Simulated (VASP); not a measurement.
**Ga4P3N: geometry relaxation (part 2 of 4)**

The same run, continued: Ga4P3N (8 atoms in the cell); Kohn-Sham DFT of a periodic cell, LDA, VASP PAW LDA potentials, recommended, no spin polarisation (VASP 6.6.1); cutoff 300 eV, 4×4×2 k-mesh, Gaussian smearing of 0.02 eV. 

Geometry of the input (Å; fractional positions):
```
-2.6077  2.6077  0.0000
-2.6077  -5.2155  2.6077
2.6077  2.6077  5.2155
Ga 0.0000  0.0000  0.0000
Ga 0.7500  0.5000  0.2500
Ga 0.5000  -0.0000  0.5000
Ga 0.2500  0.5000  0.7500
N  0.5625  0.1250  0.1875
P  0.3125  0.6250  0.4375
P  0.0625  0.1250  0.6875
P  0.8125  0.6250  0.9375
```

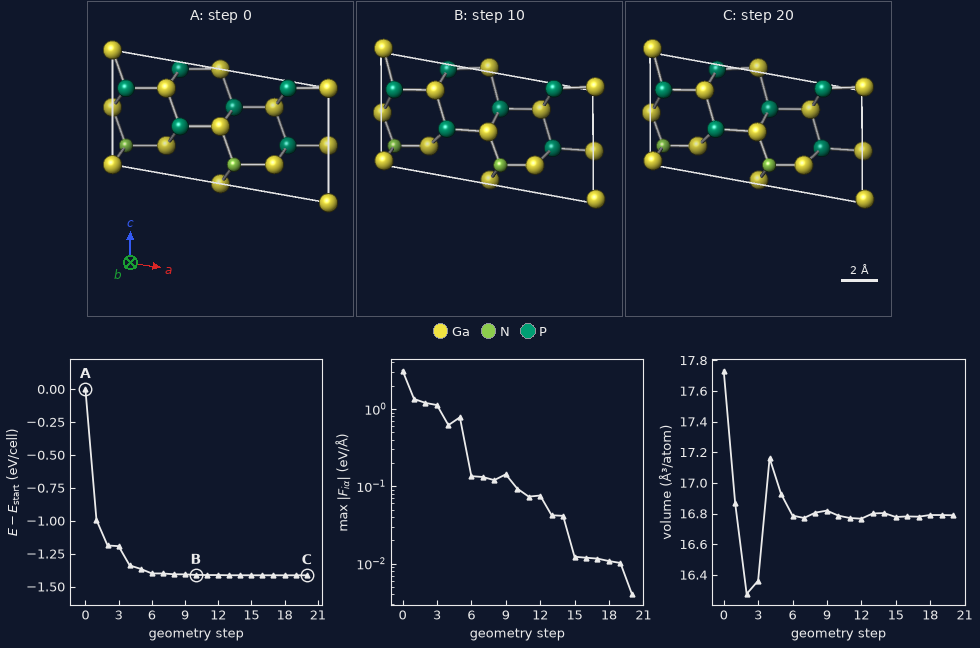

**Figure 1.** Frames of the relaxation (ball-and-stick view of the cell 2 times as large as that of the calculation, set on its symmetry axes, along the b axis) above the curves, on which the letters mark them (steps are counted from 0).

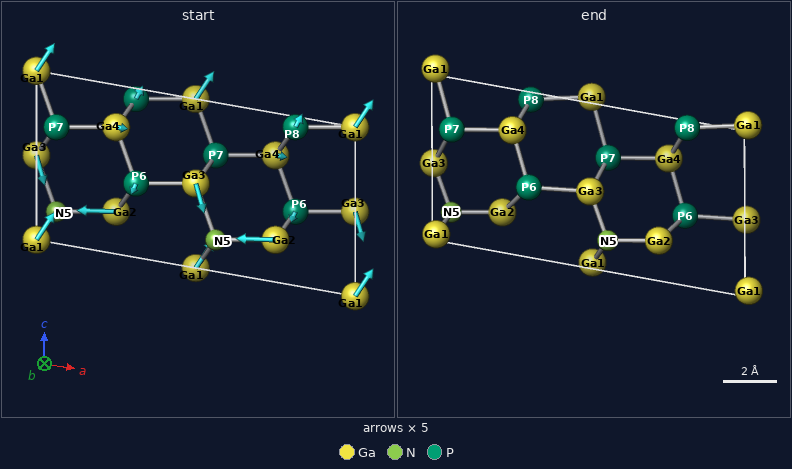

**Figure 2.** Before (left) and after (right) the relaxation, at one scale (ball-and-stick view of the cell 2 times as large as that of the calculation, set on its symmetry axes, along the b axis). The teal arrows give the displacements (without the part carried along by the change of the cell), magnified 5 times. The energy falls by 1.413 eV per cell of the calculation in 20 geometry steps. The largest force component goes from 3.1 to 0.0041 eV/Å. The atom that moves furthest relative to the cell is Ga2 (0.30 Å). By element the largest moves are Ga 0.30 Å, P 0.12 Å, N 0.02 Å. The volume changes by −5.3 %, with a 12.231 → 12.008 Å (−1.8 %), b 3.688 → 3.636 Å (−1.4 %), c 6.388 → 6.258 Å (−2.0 %), β 100.0° → 100.5°. Among the contacts that change: Ga2–N5 2.258 → 1.932 Å, Ga3–N5 2.258 → 1.967 Å, Ga1–N5 2.258 → 2.079 Å, Ga1–P7 2.258 → 2.380 Å. Among the angles that change: N5–Ga1–N5 109.5° → 121.9°, Ga1–N5–Ga1 109.5° → 121.9°, P6–Ga2–P8 109.5° → 98.6°. The space group stays Cm (No. 8). (Atoms are counted from 1 in the order of the input.)

### Parts of OUTCAR
```
SYSTEM = Ga4P3N
   EDIFF = 1E-6
   EDIFFG = -0.01
   ENCUT = 300
   IBRION = 2
   ISIF = 3
   ISMEAR = 0
   LASPH = .TRUE.
   LREAL = .FALSE.
   NELM = 80
   NSW = 40
   PREC = Accurate

 ion  position               nearest neighbor table
   1  0.000  0.000  0.000-   5 2.26   5 2.26   7 2.26   8 2.26
   2  0.750  0.500  0.250-   6 2.26   5 2.26   6 2.26   8 2.26
   3  0.500  0.000  0.500-   7 2.26   5 2.26   6 2.26   7 2.26
   4  0.250  0.500  0.750-   8 2.26   6 2.26   7 2.26   8 2.26
   5  0.562  0.125  0.188-   1 2.26   2 2.26   3 2.26   1 2.26
   6  0.312  0.625  0.438-   2 2.26   3 2.26   4 2.26   2 2.26
   7  0.062  0.125  0.688-   1 2.26   3 2.26   4 2.26   3 2.26
   8  0.812  0.625  0.938-   1 2.26   2 2.26   4 2.26   4 2.26

  LATTYP: Found a base centered monoclinic cell.
 ALAT       =    12.2313590900
 B/A-ratio  =     0.3015113446
 C/A-ratio  =     0.5222329679
 COS(beta)  =    -0.1740776560

  Lattice vectors:

 A1 = (  -5.2154690400,  -2.6077345200,   2.6077345200)
 A2 = (  -2.6077345200,  -5.2154690400,   2.6077345200)
 A3 = (   2.6077345200,   2.6077345200,   5.2154690400)

Analysis of symmetry for initial positions (statically):
=====================================================================
 Subroutine PRICEL returns:
 Original cell was already a primitive cell.

 Routine SETGRP: Setting up the symmetry group for a
 base centered monoclinic supercell.

 Subroutine GETGRP returns: Found  2 space group operations
 (whereof  2 operations were pure point group operations)
 out of a pool of  4 trial point group operations.

The static configuration has the point symmetry C_1h.

Analysis of symmetry for dynamics (positions and initial velocities):
=====================================================================
 Subroutine PRICEL returns:
 Original cell was already a primitive cell.

 Routine SETGRP: Setting up the symmetry group for a
 base centered monoclinic supercell.

 Subroutine GETGRP returns: Found  2 space group operations
 (whereof  2 operations were pure point group operations)
 out of a pool of  4 trial point group operations.

The dynamic configuration has the point symmetry C_1h.

 Subroutine INISYM returns: Found  2 space group operations
 (whereof  2 operations are pure point group operations),
 and found     1 'primitive' translations

----------------------------------------------------------------------------------------

                                     Primitive cell

  volume of cell :     141.8666

  direct lattice vectors                    reciprocal lattice vectors
    -2.607734520  2.607734520  0.000000000    -0.239671637  0.143802982  0.047934327
    -2.607734520 -5.215469040  2.607734520    -0.095868655 -0.095868655  0.095868655
     2.607734520  2.607734520  5.215469040     0.047934327  0.047934327  0.143802982

  length of vectors
     3.687893525  6.387618959  6.387618959     0.283583305  0.166049381  0.158980178

  position of ions in fractional coordinates (direct lattice)
     0.000000000  0.000000000  0.000000000
     0.750000000  0.500000000  0.250000000
     0.500000000  0.000000000  0.500000000
     0.250000000  0.500000000  0.750000000
     0.562500000  0.125000000  0.187500000
     0.312500000  0.625000000  0.437500000
     0.062500000  0.125000000  0.687500000
     0.812500000  0.625000000  0.937500000

  ion indices of the primitive-cell ions
   primitive index   ion index
                 1           1
                 2           2
                 3           3
                 4           4
                 5           5
                 6           6
                 7           7
                 8           8

----------------------------------------------------------------------------------------

 KPOINTS: k-points

Automatic generation of k-mesh.
 Grid dimensions read from file:
 generate k-points for:    4    4    2

 Generating k-lattice:

  Cartesian coordinates                     Fractional coordinates (reciprocal lattice)
    -0.059917909  0.035950745  0.011983582     0.250000000  0.000000000  0.000000000
    -0.023967164 -0.023967164  0.023967164     0.000000000  0.250000000  0.000000000
     0.023967164  0.023967164  0.071901491     0.000000000 -0.000000000  0.500000000

  Length of vectors
     0.070895826  0.041512345  0.079490089

  Shift w.r.t. Gamma in fractional coordinates (k-lattice)
     0.000000000  0.000000000  0.000000000

 Subroutine IBZKPT returns following result:
 ===========================================

 Found     14 irreducible k-points:

 Following reciprocal coordinates:
            Coordinates               Weight
  0.000000  0.000000  0.000000      1.000000
  0.250000 -0.000000  0.000000      4.000000
  0.500000 -0.000000  0.000000      2.000000
  0.000000  0.250000  0.000000      2.000000
  0.250000  0.250000  0.000000      4.000000
  0.500000  0.250000  0.000000      2.000000
  0.000000  0.500000  0.000000      1.000000
  0.000000  0.000000  0.500000      1.000000
  0.250000 -0.000000  0.500000      4.000000
  0.500000  0.000000  0.500000      2.000000
  0.000000  0.250000  0.500000      2.000000
  0.250000  0.250000  0.500000      4.000000
  0.500000  0.250000  0.500000      2.000000
  0.000000  0.500000  0.500000      1.000000
   k-points           NKPTS =     14   k-points in BZ     NKDIM =     14   number of bands    NBANDS=     43
   number of dos      NEDOS =    301   number of ions     NIONS =      8
   total plane-waves  NPLWV =  31104
   dimension x,y,z NGX =    24 NGY =   36 NGZ =   36
   dimension x,y,z NGXF=    48 NGYF=   72 NGZF=   72
   ions per type =               4   1   3
   NGX,Y,Z   is equivalent  to a cutoff of  10.82,  9.37,  9.37 a.u.
   NGXF,Y,Z  is equivalent  to a cutoff of  21.64, 18.74, 18.74 a.u.
 SYSTEM =  Ga4P3N
   PREC   = accura    normal or accurate (medium, high low for compatibility)
   ISTART =      0    job   : 0-new  1-cont  2-samecut
   ICHARG =      2    charge: 1-file 2-atom 10-const
   ISPIN  =      1    spin polarized calculation?
   LNONCOLLINEAR =      F non collinear calculations
   LSORBIT =      F    spin-orbit coupling
   LASPH  =      T    aspherical Exc in radial PAW
   ENCUT  =  300.0 eV  22.05 Ry    4.70 a.u.   5.21  9.02  9.02*2*pi/ulx,y,z
   NELM   =     80;   NELMIN=  2; NELMDL= -5     # of ELM steps
   EDIFF  = 0.1E-05   stopping-criterion for ELM
   LREAL  =      F    real-space projection
   EDIFFG = -.1E-01   stopping-criterion for IOM
   NSW    =     40    number of steps for IOM
   IBRION =      2    ionic relax: 0-MD 1-quasi-New 2-CG
   NFREE  =      1    steps in history (QN), initial steepest desc. (CG)
   ISIF   =      3    stress and relaxation
   ISYM   =      2    0-nonsym 1-usesym 2-fastsym
   POTIM  = 0.5000    time-step for ionic-motion
   TEBEG  =    0.0;   TEEND  =   0.0 temperature during run
   PSTRESS=    0.0 pullay stress
   NELECT =      72.0000    total number of electrons
   NUPDOWN=      -1.0000    fix difference up-down
   EMIN   =  10.00;   EMAX   =-10.00  energy-range for DOS
   EFERMI =   0.00;   METHOD = LEGACY
   ISMEAR =     0;   SIGMA  =   0.02  broadening in eV -4-tet -1-fermi 0-gaus
   EFERMI_NEDOS =   21; number of points for ismear=-14 and -15
   IALGO  =     38    algorithm
   IMIX   =      4    mixing-type and parameters
     AMIX     =   0.40;   BMIX     =  1.00
     AMIX_MAG =   1.60;   BMIX_MAG =  1.00
  volume/ion in A,a.u.               =      17.73       119.67
  Fermi-wavevector in a.u.,A,eV,Ry     =   1.305847  2.467693 23.201149  1.705236
  Thomas-Fermi vector in A             =   2.436689
   LORBIT       =      0    0 simple, 1 ext, 2 COOP (PROOUT), +10 PAW based schemes
   GGA     = CA    functional components
   LHFCALC =     F    Hartree Fock is set to
   AEXX    =    0.0000 exact exchange contribution
   IVDW    =     0    specifies the selected vdW correction
   LEPSILON=     F    determine dielectric tensor
   LRPA    =     F    only Hartree local field effects (RPA)
 conjugate gradient relaxation of ions
 non-spin polarized calculation
 Gauss-broadening in eV      SIGMA  =   0.02
  energy-cutoff  :      300.00
  volume of cell :      141.87
 maximum number of plane-waves:      1694
 NGX is ok and might be reduce to    24
   NGX = 11   NGY = 17   NGZ = 19

--------------------------------------- Ionic step        1  -------------------------------------------

 number of electron      71.9999918 magnetization

 Free energy of the ion-electron system (eV)
  ---------------------------------------------------
  ext. energy  EPLUGINS =         0.00000000
  ---------------------------------------------------
  free energy    TOTEN  =       -42.78625984 eV

  energy without entropy =      -42.78625984  energy(sigma->0) =      -42.78625984

------------------------ aborting loop because EDIFF is reached ----------------------------------------

  FORCE on cell =-STRESS in cart. coord.  units (eV):
  Direction    XX          YY          ZZ          XY          YZ          ZX
  --------------------------------------------------------------------------------------
  -------------------------------------------------------------------------------------
  Total       -2.4540534     -2.4540534     -3.3271126     -0.6457153     -0.0285467     -0.0285467
  in kB      -27.7149743    -27.7149743    -37.5749113     -7.2924174     -0.3223939     -0.3223936
  external PRESSURE =     -31.0016199 kB  Pullay stress =       0.0000000 kB

 VOLUME and BASIS-vectors are now :
 -----------------------------------------------------------------------------
  energy-cutoff  :      300.00
  volume of cell :      141.87
      direct lattice vectors                 reciprocal lattice vectors
    -2.607734520  2.607734520  0.000000000    -0.239671637  0.143802982  0.047934327
    -2.607734520 -5.215469040  2.607734520    -0.095868655 -0.095868655  0.095868655
     2.607734520  2.607734520  5.215469040     0.047934327  0.047934327  0.143802982

 POSITION                                       TOTAL-FORCE (eV/Angst)
 -----------------------------------------------------------------------------------
      0.00000      0.00000      0.00000         0.052958      0.052958      3.145194
     -2.60773      0.00000      2.60773         1.521713      1.521713     -1.537103
      0.00000      2.60773      2.60773        -1.547422     -1.547422     -1.586218
      0.00000      0.00000      5.21547        -0.052884     -0.052884      0.014726
     -1.30387      1.30387      1.30387        -0.003681     -0.003681      0.067083
     -1.30387     -1.30387      3.91160         0.077863      0.077863     -0.228184
      1.30387      1.30387      3.91160        -0.165982     -0.165982      0.012260
     -1.30387      1.30387      6.51934         0.117436      0.117436      0.112242
 -----------------------------------------------------------------------------------
    total drift:                               -0.000616     -0.000678      0.000779

  FREE ENERGIE OF THE ION-ELECTRON SYSTEM (eV)
  ---------------------------------------------------
  free  energy   TOTEN  =       -42.7862598438 eV

  energy  without entropy=      -42.7862598438  energy(sigma->0) =      -42.78625984

--------------------------------------- Ionic step        2  -------------------------------------------

 number of electron      72.0000018 magnetization

------------------------ aborting loop because EDIFF is reached ----------------------------------------

  FORCE on cell =-STRESS in cart. coord.  units (eV):
  Direction    XX          YY          ZZ          XY          YZ          ZX
  --------------------------------------------------------------------------------------
  -------------------------------------------------------------------------------------
  Total        0.5137355      0.5137355      0.5676354      0.0831528      0.1429776      0.1429776
  in kB        6.0999896      6.0999896      6.7399859      0.9873387      1.6976868      1.6976869
  external PRESSURE =       6.3133217 kB  Pullay stress =       0.0000000 kB

 VOLUME and BASIS-vectors are now :
 -----------------------------------------------------------------------------
  energy-cutoff  :      300.00
  volume of cell :      134.93
      direct lattice vectors                 reciprocal lattice vectors
    -2.579297490  2.579297490  0.000000000    -0.242690070  0.145012397  0.048898594
    -2.549283808 -5.128581298  2.556760730    -0.097677672 -0.097677672  0.097797188
     2.558091271  2.558091271  5.109930171     0.048873160  0.048873160  0.146764430

 POSITION                                       TOTAL-FORCE (eV/Angst)
 -----------------------------------------------------------------------------------
      0.00248      0.00248      0.14869         0.097994      0.097994      1.349862
     -2.49754      0.08176      2.48317         1.080456      1.080456     -0.890877
     -0.08385      2.49545      2.48000        -0.971113     -0.971113     -0.979060
     -0.00340     -0.00340      5.11153        -0.235843     -0.235843      0.291062
     -1.29005      1.28925      1.28088         0.008249      0.008249      0.280233
     -1.27648     -1.27648      3.82278        -0.202271     -0.202271     -0.605223
      1.27096      1.27096      3.83325         0.328785      0.328785     -0.165074
     -1.28521      1.29409      6.39384        -0.106258     -0.106258      0.719078
 -----------------------------------------------------------------------------------
    total drift:                                0.000581      0.000643     -0.000625

  FREE ENERGIE OF THE ION-ELECTRON SYSTEM (eV)
  ---------------------------------------------------
  free  energy   TOTEN  =       -43.7797079799 eV

  energy  without entropy=      -43.7797079799  energy(sigma->0) =      -43.77970798

--------------------------------------- Ionic step        3  -------------------------------------------

 number of electron      72.0000007 magnetization

------------------------ aborting loop because EDIFF is reached ----------------------------------------
```

(Continued in part 3 of 4.)

Cost: the LDA cell relaxation behind this (8 atoms in its input) needed 3.8 min of wall time on 2 MPI ranks of AMD EPYC 7R13 (Zen 3). Launch command: `mpirun -np 2 vasp_std > vasp.out`. The host was shared with other jobs.

Refining the calculation:

A setting needs another look in the VASP run above. ENCUT = 300 eV lies below the default cutoff (ENMAX) of the N potential. An incomplete basis shows most in the stress, where it acts as a false pressure (Pulay stress), and so also in a relaxed cell. The usual choice for stresses is about 1.3 times the largest ENMAX.

The run was repeated with this line in the INCAR, and nothing else changed:

```
ENCUT = 520
```

|  | first run | second run |
| --- | --- | --- |
| relaxed volume per atom (Å³) | 16.79 | 17.23 |
| relaxed length of the first cell vector (Å) | 3.636 | 3.666 |
| relaxed length of the second cell vector (Å) | 6.273 | 6.325 |
| relaxed length of the third cell vector (Å) | 6.258 | 6.317 |

With the change the relaxed volume per atom grows by 0.44 Å³ (2.6 %). As far as this setting goes, the second run's values are the better ones. The other settings and the input cell are as before, and weren't tested.

Both runs used VASP 6.6.1, the later one in a build with local bug fixes that don't change this comparison. The second took 9.8 min on one core of an Intel Xeon 6975P-C, on a shared host.
